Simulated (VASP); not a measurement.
C: geometry relaxation (part 2 of 2)

The same run, continued: C (Fd-3m, 2 atoms in the cell); Kohn-Sham DFT of a periodic cell, PBE, VASP PAW PBE potentials, recommended, no spin polarisation (VASP 6.6.1); cutoff 200 eV, 14×14×14 k-mesh, Gaussian smearing of 0.02 eV. The structure derives from an entry of the Crystallography Open Database.

Geometry of the input (Å; fractional positions):
```
0.0000  1.7834  1.7834
1.7834  0.0000  1.7834
1.7834  1.7834  0.0000
C  0.0000  0.0000  0.0000
C  0.2500  0.2500  0.2500
```

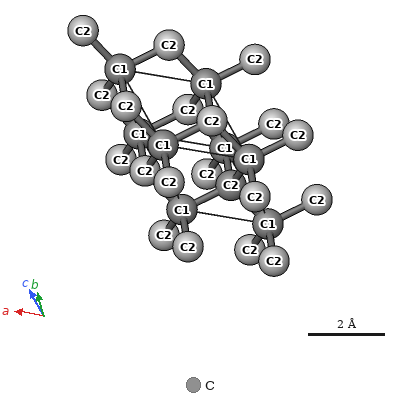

*The geometry at step 2, counting from 0 (ball-and-stick view of the cell of the calculation, seen at an oblique angle; neighbours outside the cell are drawn fainter; atoms are numbered from 1 in the order of the input).*

**Parts of OUTCAR, continued**
```
   NGX =  5   NGY =  5   NGZ =  5

--------------------------------------- Ionic step        1  -------------------------------------------

 number of electron       8.0000011 magnetization

 Free energy of the ion-electron system (eV)
  ---------------------------------------------------
  ext. energy  EPLUGINS =         0.00000000
  ---------------------------------------------------
  free energy    TOTEN  =       -17.84820654 eV

  energy without entropy =      -17.84820654  energy(sigma->0) =      -17.84820654

------------------------ aborting loop because EDIFF is reached ----------------------------------------

  FORCE on cell =-STRESS in cart. coord.  units (eV):
  Direction    XX          YY          ZZ          XY          YZ          ZX
  --------------------------------------------------------------------------------------
  -------------------------------------------------------------------------------------
  Total       -6.8341101     -6.8341101     -6.8341101     -0.0000000      0.0000000     -0.0000000
  in kB     -965.2463975   -965.2463975   -965.2463975     -0.0000000      0.0000000     -0.0000000
  external PRESSURE =    -965.2463975 kB  Pullay stress =       0.0000000 kB

 VOLUME and BASIS-vectors are now :
 -----------------------------------------------------------------------------
  energy-cutoff  :      200.00
  volume of cell :       11.34
      direct lattice vectors                 reciprocal lattice vectors
     0.000000000  1.783370000  1.783370000    -0.280368067  0.280368067  0.280368067
     1.783370000  0.000000000  1.783370000     0.280368067 -0.280368067  0.280368067
     1.783370000  1.783370000  0.000000000     0.280368067  0.280368067 -0.280368067

 POSITION                                       TOTAL-FORCE (eV/Angst)
 -----------------------------------------------------------------------------------
      0.00000      0.00000      0.00000         0.000000      0.000000      0.000000
      0.89168      0.89168      0.89168        -0.000000     -0.000000     -0.000000
 -----------------------------------------------------------------------------------
    total drift:                                0.000000      0.000000      0.000000

  FREE ENERGIE OF THE ION-ELECTRON SYSTEM (eV)
  ---------------------------------------------------
  free  energy   TOTEN  =       -17.8482065433 eV

  energy  without entropy=      -17.8482065433  energy(sigma->0) =      -17.84820654

--------------------------------------- Ionic step        2  -------------------------------------------

 number of electron       7.9999992 magnetization

------------------------ aborting loop because EDIFF is reached ----------------------------------------

  FORCE on cell =-STRESS in cart. coord.  units (eV):
  Direction    XX          YY          ZZ          XY          YZ          ZX
  --------------------------------------------------------------------------------------
  -------------------------------------------------------------------------------------
  Total       22.5192526     22.5192526     22.5192526     -0.0000000      0.0000000     -0.0000000
  in kB     5460.2598295   5460.2598295   5460.2598295     -0.0000000      0.0000000     -0.0000000
  external PRESSURE =    5460.2598295 kB  Pullay stress =       0.0000000 kB

 VOLUME and BASIS-vectors are now :
 -----------------------------------------------------------------------------
  energy-cutoff  :      200.00
  volume of cell :        6.61
      direct lattice vectors                 reciprocal lattice vectors
     0.000000000  1.489385369  1.489385369    -0.335708951  0.335708951  0.335708951
     1.489385369  0.000000000  1.489385369     0.335708951 -0.335708951  0.335708951
     1.489385369  1.489385369 -0.000000000     0.335708951  0.335708951 -0.335708951

 POSITION                                       TOTAL-FORCE (eV/Angst)
 -----------------------------------------------------------------------------------
      0.00000      0.00000      0.00000         0.000000      0.000000      0.000000
      0.74469      0.74469      0.74469        -0.000000     -0.000000     -0.000000
 -----------------------------------------------------------------------------------
    total drift:                               -0.000000     -0.000000      0.000000

  FREE ENERGIE OF THE ION-ELECTRON SYSTEM (eV)
  ---------------------------------------------------
  free  energy   TOTEN  =       -14.4770358003 eV

  energy  without entropy=      -14.4770358003  energy(sigma->0) =      -14.47703580

--------------------------------------- Ionic step        3  -------------------------------------------

 number of electron       7.9999995 magnetization

------------------------ aborting loop because EDIFF is reached ----------------------------------------

  FORCE on cell =-STRESS in cart. coord.  units (eV):
  Direction    XX          YY          ZZ          XY          YZ          ZX
  --------------------------------------------------------------------------------------
  -------------------------------------------------------------------------------------
  Total       -1.1011286     -1.1011286     -1.1011286     -0.0000000     -0.0000000      0.0000000
  in kB     -178.7089991   -178.7089991   -178.7089991     -0.0000000     -0.0000000      0.0000000
  external PRESSURE =    -178.7089991 kB  Pullay stress =       0.0000000 kB

 VOLUME and BASIS-vectors are now :
 -----------------------------------------------------------------------------
  energy-cutoff  :      200.00
  volume of cell :        9.87
      direct lattice vectors                 reciprocal lattice vectors
     0.000000000  1.702644851  1.702644851    -0.293660771  0.293660771  0.293660771
     1.702644851  0.000000000  1.702644851     0.293660771 -0.293660771  0.293660771
     1.702644851  1.702644851 -0.000000000     0.293660771  0.293660771 -0.293660771

 POSITION                                       TOTAL-FORCE (eV/Angst)
 -----------------------------------------------------------------------------------
      0.00000      0.00000      0.00000        -0.000000     -0.000000     -0.000000
      0.85132      0.85132      0.85132         0.000000      0.000000      0.000000
 -----------------------------------------------------------------------------------
    total drift:                                0.000000      0.000000      0.000000

  FREE ENERGIE OF THE ION-ELECTRON SYSTEM (eV)
  ---------------------------------------------------
  free  energy   TOTEN  =       -18.4136950151 eV

  energy  without entropy=      -18.4136950151  energy(sigma->0) =      -18.41369502

--------------------------------------- Ionic step        4  -------------------------------------------

 number of electron       7.9999993 magnetization

------------------------ aborting loop because EDIFF is reached ----------------------------------------

  FORCE on cell =-STRESS in cart. coord.  units (eV):
  Direction    XX          YY          ZZ          XY          YZ          ZX
  --------------------------------------------------------------------------------------
  -------------------------------------------------------------------------------------
  Total       -0.2894238     -0.2894238     -0.2894238      0.0000000      0.0000000      0.0000000
  in kB      -47.8049000    -47.8049000    -47.8049000      0.0000000      0.0000000      0.0000000
  external PRESSURE =     -47.8049000 kB  Pullay stress =       0.0000000 kB

 VOLUME and BASIS-vectors are now :
 -----------------------------------------------------------------------------
  energy-cutoff  :      200.00
  volume of cell :        9.70
      direct lattice vectors                 reciprocal lattice vectors
     0.000000000  1.692703177  1.692703177    -0.295385515  0.295385515  0.295385515
     1.692703177  0.000000000  1.692703177     0.295385515 -0.295385515  0.295385515
     1.692703177  1.692703177 -0.000000000     0.295385515  0.295385515 -0.295385515

 POSITION                                       TOTAL-FORCE (eV/Angst)
 -----------------------------------------------------------------------------------
      0.00000      0.00000      0.00000        -0.000000     -0.000000     -0.000000
      0.84635      0.84635      0.84635         0.000000      0.000000      0.000000
 -----------------------------------------------------------------------------------
    total drift:                               -0.000000     -0.000000      0.000000

  FREE ENERGIE OF THE ION-ELECTRON SYSTEM (eV)
  ---------------------------------------------------
  free  energy   TOTEN  =       -18.4259439971 eV

  energy  without entropy=      -18.4259439971  energy(sigma->0) =      -18.42594400

--------------------------------------- Ionic step        5  -------------------------------------------

 number of electron       7.9999993 magnetization

 Free energy of the ion-electron system (eV)
  ---------------------------------------------------
  ext. energy  EPLUGINS =         0.00000000
  ---------------------------------------------------
  free energy    TOTEN  =       -18.42683915 eV

  energy without entropy =      -18.42683915  energy(sigma->0) =      -18.42683915

 E-fermi :  13.0590     XC(G=0): -14.0957

 val. band max:       12.9743167445   @ k =   0.0000   0.0000   0.0000
 cond. band min:      16.7911469102   @ k =   0.3571   0.3571   0.0000
 fundamental gap:      3.8168301658
 Fermi energy:        13.0590327331

 k-point     1 :       0.0000    0.0000    0.0000
  band No.  band energies     occupation
      1     -11.6732      2.00000
      2      12.9743      2.00000
      3      12.9743      2.00000
      4      12.9743      2.00000
      5      18.8750      0.00000
      6      18.8750      0.00000
      7      18.8750      0.00000
      8      29.2651      0.00000

 k-point     2 :       0.0714    0.0000    0.0000
  band No.  band energies     occupation
      1     -11.5149      2.00000
      2      11.8142      2.00000
      3      12.6711      2.00000
      4      12.6711      2.00000
      5      19.2807      0.00000
      6      19.2807      0.00000
      7      19.6115      0.00000
      8      29.3937      0.00000

 k-point     3 :       0.1429    0.0000    0.0000
  band No.  band energies     occupation
      1     -11.0407      2.00000
      2       9.3959      2.00000
      3      11.9967      2.00000
      4      11.9967      2.00000
      5      20.3099      0.00000
      6      20.3099      0.00000
      7      20.9287      0.00000
      8      29.7448      0.00000

 k-point     4 :       0.2143    0.0000    0.0000
  band No.  band energies     occupation
      1     -10.2593      2.00000
      2       6.3395      2.00000
      3      11.2518      2.00000
      4      11.2518      2.00000
      5      21.2229      0.00000
      6      21.2229      0.00000
      7      21.8590      0.00000
      8      30.0948      0.00000

 k-point     5 :       0.2857    0.0000    0.0000
  band No.  band energies     occupation
      1      -9.1748      2.00000
      2       3.4544      2.00000
      3      10.3148      2.00000
      4      10.3148      2.00000
      5      21.7503      0.00000
      6      21.7503      0.00000
      7      22.4163      0.00000
      8      29.7786      0.00000

 [... the levels of 18 k-points are left out ...]

 k-point    24 :       0.2857    0.1429    0.0000
  band No.  band energies     occupation
      1      -9.3776      2.00000
      2       5.5808      2.00000
      3       8.8277      2.00000
      4       9.8349      2.00000
      5      19.1862      0.00000
      6      24.4412      0.00000
      7      24.4645      0.00000
      8      26.3520      0.00000

 [... further k-points ...]

------------------------ aborting loop because EDIFF is reached ----------------------------------------

  FORCE on cell =-STRESS in cart. coord.  units (eV):
  Direction    XX          YY          ZZ          XY          YZ          ZX
  --------------------------------------------------------------------------------------
  -------------------------------------------------------------------------------------
  Total        0.0021342      0.0021342      0.0021342     -0.0000000      0.0000000     -0.0000000
  in kB        0.3547109      0.3547109      0.3547109     -0.0000000      0.0000000     -0.0000000
  external PRESSURE =       0.3547109 kB  Pullay stress =       0.0000000 kB

 VOLUME and BASIS-vectors are now :
 -----------------------------------------------------------------------------
  energy-cutoff  :      200.00
  volume of cell :        9.64
      direct lattice vectors                 reciprocal lattice vectors
     0.000000000  1.689203326  1.689203326    -0.295997523  0.295997523  0.295997523
     1.689203326  0.000000000  1.689203326     0.295997523 -0.295997523  0.295997523
     1.689203326  1.689203326 -0.000000000     0.295997523  0.295997523 -0.295997523

 POSITION                                       TOTAL-FORCE (eV/Angst)
 -----------------------------------------------------------------------------------
      0.00000      0.00000      0.00000        -0.000000     -0.000000     -0.000000
      0.84460      0.84460      0.84460         0.000000      0.000000      0.000000
 -----------------------------------------------------------------------------------
    total drift:                                0.000000      0.000000      0.000000

  FREE ENERGIE OF THE ION-ELECTRON SYSTEM (eV)
  ---------------------------------------------------
  free  energy   TOTEN  =       -18.4268391521 eV

  energy  without entropy=      -18.4268391521  energy(sigma->0) =      -18.42683915

 reached required accuracy - stopping structural energy minimisation
```

**CONTCAR**
```
C
   1.00000000000000
     0.0000000000000000    1.6892033264234676    1.6892033264234676
     1.6892033264234676    0.0000000000000000    1.6892033264234676
     1.6892033264234676    1.6892033264234676   -0.0000000000000000
  C
     2
Direct
     0.0000000000000000    0.0000000000000000    0.0000000000000000
     0.2500000000000000    0.2500000000000000    0.2500000000000000

  0.00000000E+00  0.00000000E+00  0.00000000E+00
  0.00000000E+00  0.00000000E+00  0.00000000E+00
```

**Trajectory as extended XYZ (Å, eV, eV/Å), 5 frames, from step=0 to step=4**
```
2
Lattice="0.0000 1.7834 1.7834 1.7834 0.0000 1.7834 1.7834 1.7834 0.0000" Properties=species:S:1:pos:R:3:forces:R:3 step=0 energy=-17.84821
C     0.0000    0.0000    0.0000    0.0000   0.0000   0.0000
C     0.8917    0.8917    0.8917    0.0000   0.0000   0.0000
2
Lattice="0.0000 1.4894 1.4894 1.4894 0.0000 1.4894 1.4894 1.4894 -0.0000" Properties=species:S:1:pos:R:3:forces:R:3 step=1 energy=-14.47704
C     0.0000    0.0000    0.0000    0.0000   0.0000   0.0000
C     0.7447    0.7447    0.7447    0.0000   0.0000   0.0000
2
Lattice="0.0000 1.7026 1.7026 1.7026 0.0000 1.7026 1.7026 1.7026 -0.0000" Properties=species:S:1:pos:R:3:forces:R:3 step=2 energy=-18.41370
C     0.0000    0.0000    0.0000    0.0000   0.0000   0.0000
C     0.8513    0.8513    0.8513    0.0000   0.0000   0.0000
2
Lattice="0.0000 1.6927 1.6927 1.6927 0.0000 1.6927 1.6927 1.6927 -0.0000" Properties=species:S:1:pos:R:3:forces:R:3 step=3 energy=-18.42594
C     0.0000    0.0000    0.0000    0.0000   0.0000   0.0000
C     0.8464    0.8464    0.8464    0.0000   0.0000   0.0000
2
Lattice="0.0000 1.6892 1.6892 1.6892 0.0000 1.6892 1.6892 1.6892 -0.0000" Properties=species:S:1:pos:R:3:forces:R:3 step=4 energy=-18.42684
C     0.0000    0.0000    0.0000    0.0000   0.0000   0.0000
C     0.8446    0.8446    0.8446    0.0000   0.0000   0.0000
```

**Results in brief**

```tsv
quantity	value
outcome	converged
space group (tolerance 0.01 Å)	Fd-3m (227)
electrons treated	8
free energy	−18.4268 eV
Fermi energy	13.059 eV
gap on the k-point mesh	3.82 eV
pressure	0.04 GPa
final volume	9.64 Å³
largest force (length of the vector) at the end	under 0.001 eV/Å
final cell	a = 2.389 Å, b = 2.389 Å, c = 2.389 Å, α = 60.00°, β = 60.00°, γ = 60.00°
hardware	1 thread of Intel Xeon (Granite Rapids), 64 GiB of memory available, shared host
wall time	3.7 s
peak memory	0.1 GiB
```

The volume changed by more than 5 % on the plane waves of the start, so the result carries a basis error; a second relaxation from the end is advised.

Refining the calculation:

A setting needs another look in the VASP run above. ENCUT = 200 eV lies below the default cutoff (ENMAX) of the C potential. An incomplete basis shows most in the stress, where it acts as a false pressure (Pulay stress), and so also in a relaxed cell. The usual choice for stresses is about 1.3 times the largest ENMAX.

The run was repeated with this line in the INCAR, and nothing else changed:

```
ENCUT = 520
```

|  | first run | second run |
| --- | --- | --- |
| relaxed volume per atom (Å³) | 4.82 | 5.70 |
| relaxed length of the first cell vector (Å) | 2.389 | 2.527 |
| gap on the k mesh (eV) | 3.82 | 4.12 |

With the change the relaxed volume per atom grows by 0.88 Å³ (18 %) and the gap rises by 0.30 eV. As far as this setting goes, the second run's values are the better ones. The other settings and the input cell are as before, and weren't tested.

Both runs used VASP 6.6.1, the later one in a build with local bug fixes that don't change this comparison. The second took 6.6 s on one core of an Intel Xeon 6975P-C, on a shared host.

The calculation was launched with:

```sh
cat potpaw_PBE.64/C/POTCAR > POTCAR
mpirun -np 1 vasp_std > vasp.out
```
